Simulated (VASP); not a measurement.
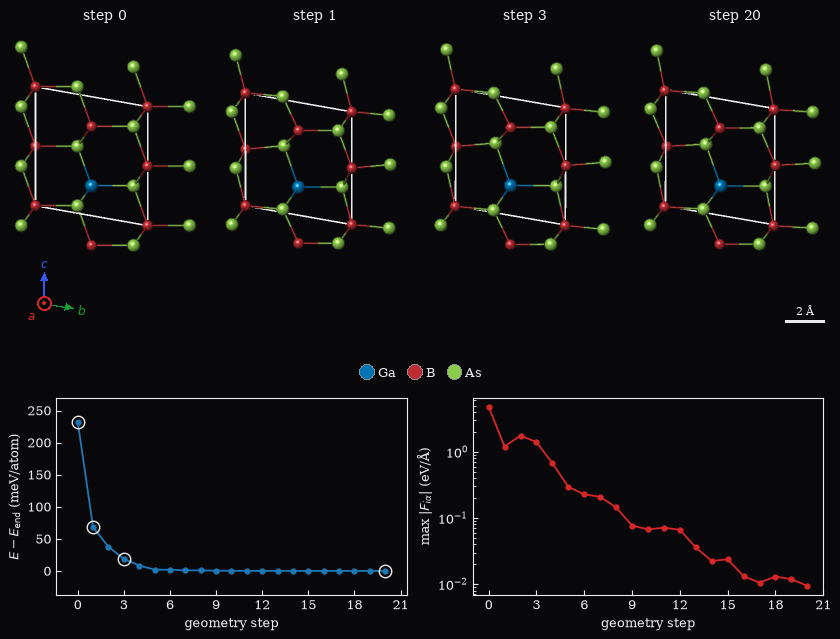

Frames of a relaxation of a crystal of GaB3As4 (a generated structure, set up in Cm), marked on the history of the run. A ball-and-stick model of the cell of the calculation, seen along the a axis.

The run lets cell and atoms move.

All numbers below come from Kohn-Sham DFT of a periodic cell, PBEsol, VASP PAW PBE potentials, recommended in VASP.

Input file:
```
ALGO     = Fast           # electronic algorithm
EDIFF    = 1E-6           # SCF threshold, eV
EDIFFG   = -0.01          # ionic threshold
ENCUT    = 200            # plane-wave cutoff, eV
GGA      = PS             # functional
IBRION   = 2              # ionic algorithm
ISIF     = 3              # what is computed and relaxed
ISMEAR   = 0              # smearing method
KPAR     = 2            
LASPH    = True           # aspherical terms in the spheres
LCHARG   = False          # write CHGCAR
LREAL    = False          # projectors in reciprocal space
LWAVE    = False          # write WAVECAR
NELM     = 60             # most SCF steps
NSW      = 40             # ionic steps
PREC     = Accurate       # precision mode
SIGMA    = 0.02           # smearing width, eV
```

Launched with:
```bash
cat potpaw_PBE.64/Ga_d/POTCAR potpaw_PBE.64/B/POTCAR potpaw_PBE.64/As/POTCAR > POTCAR
mpirun -np 2 vasp_std > vasp.out
```

What happens along the run?

The largest moves relative to the cell, 0.24 Å, are those of As atoms. Largest moves by element: As 0.24 Å, B 0.08 Å, Ga 0.04 Å. The drawn cell changes as follows: a 3.550 → 3.429 Å (−3.4 %), b 6.149 → 5.973 Å (−2.8 %), c 6.149 → 6.005 Å (−2.3 %), α 99.6° → 99.3°, γ 106.8° → 106.7°; the volume changes by −8.2 %. Near-neighbour distances that change, for instance: As–As 3.550 → 3.157 Å, As–B 2.174 → 1.995 Å, As–B 2.174 → 2.026 Å, As–Ga 2.174 → 2.319 Å. Among the angles between lasting bonds that change: Ga–As–Ga 109.5° → 97.8°, As–Ga–As 109.5° → 97.8°, B–As–B 109.5° → 118.2°. The space group stays Cm (No. 8). The energy falls by 233 meV per atom in 20 geometry steps. The largest force component goes from 4.8 to 0.0094 eV/Å. Pressure: −10.81 GPa at the start and 0.00 GPa at the end. From step 0 to 1: an As atom moves most (0.22 Å), volume −14.7 %, energy −164 meV per atom. From step 1 to 3: an As atom moves most (0.05 Å), volume +10.8 %, energy −49.2 meV per atom. From step 3 to 20: As atoms move most (0.05 Å), volume −2.9 %, energy −19.0 meV per atom.

```tsv
step	E − E(0), meV/atom	largest force component, eV/Å	pressure, GPa	volume, Å³/atom
0	0.00	4.8306	-10.81	15.816
1	-164.39	1.2062	16.26	13.498
2	-195.06	1.7716	6.86	14.115
3	-213.64	1.4059	-5.41	14.951
4	-224.20	0.6772	-1.04	14.625
5	-230.60	0.2958	-0.45	14.554
6	-230.85	0.2285	-0.27	14.538
7	-231.68	0.2092	0.58	14.474
8	-231.84	0.1449	0.33	14.492
9	-232.34	0.0769	-0.14	14.528
10	-232.40	0.0674	-0.36	14.543
11	-232.58	0.0714	0.24	14.497
12	-232.59	0.0664	0.22	14.500
13	-232.65	0.0359	-0.06	14.520
14	-232.65	0.0224	0.00	14.516
15	-232.65	0.0237	-0.01	14.516
16	-232.66	0.0132	-0.04	14.518
17	-232.66	0.0105	-0.03	14.518
18	-232.66	0.0130	0.03	14.513
19	-232.66	0.0119	0.02	14.514
20	-232.67	0.0094	0.00	14.514
```

Run time: the PBEsol cell relaxation behind this (8 atoms in its input) took 2.2 min of wall time on 2 MPI ranks of Intel Xeon 6975P-C (Granite Rapids). The host was shared with other jobs.

Checking the settings:

A setting needs another look in the VASP run above. ENCUT = 200 eV lies below the default cutoff (ENMAX) of the B potential. An incomplete basis shows most in the stress, where it acts as a false pressure (Pulay stress), and so also in a relaxed cell. The usual choice for stresses is about 1.3 times the largest ENMAX.

The run was repeated with this line in the INCAR, all else as before:

```
ENCUT = 420
```

|  | first run | second run |
| --- | --- | --- |
| relaxed volume per atom (Å³) | 14.51 | 15.65 |
| relaxed length of the first cell vector (Å) | 3.429 | 3.514 |
| relaxed length of the second cell vector (Å) | 5.973 | 6.117 |
| relaxed length of the third cell vector (Å) | 6.005 | 6.167 |
| gap on the k mesh (eV) | 0.22 | 0.43 |

With the change the relaxed volume per atom grows by 1.14 Å³ (7.9 %) and the gap rises by 0.21 eV. As far as this setting goes, the second run's values are the better ones. The other settings and the input cell are as before, and weren't tested. The table's cell vectors are those of the input file, which needn't be the axes named or drawn above.

Both runs used VASP 6.6.1, the later one in a build with local bug fixes that don't change this comparison. The second took 36 min on one core of an Intel Xeon Platinum 8375C, on a shared host.
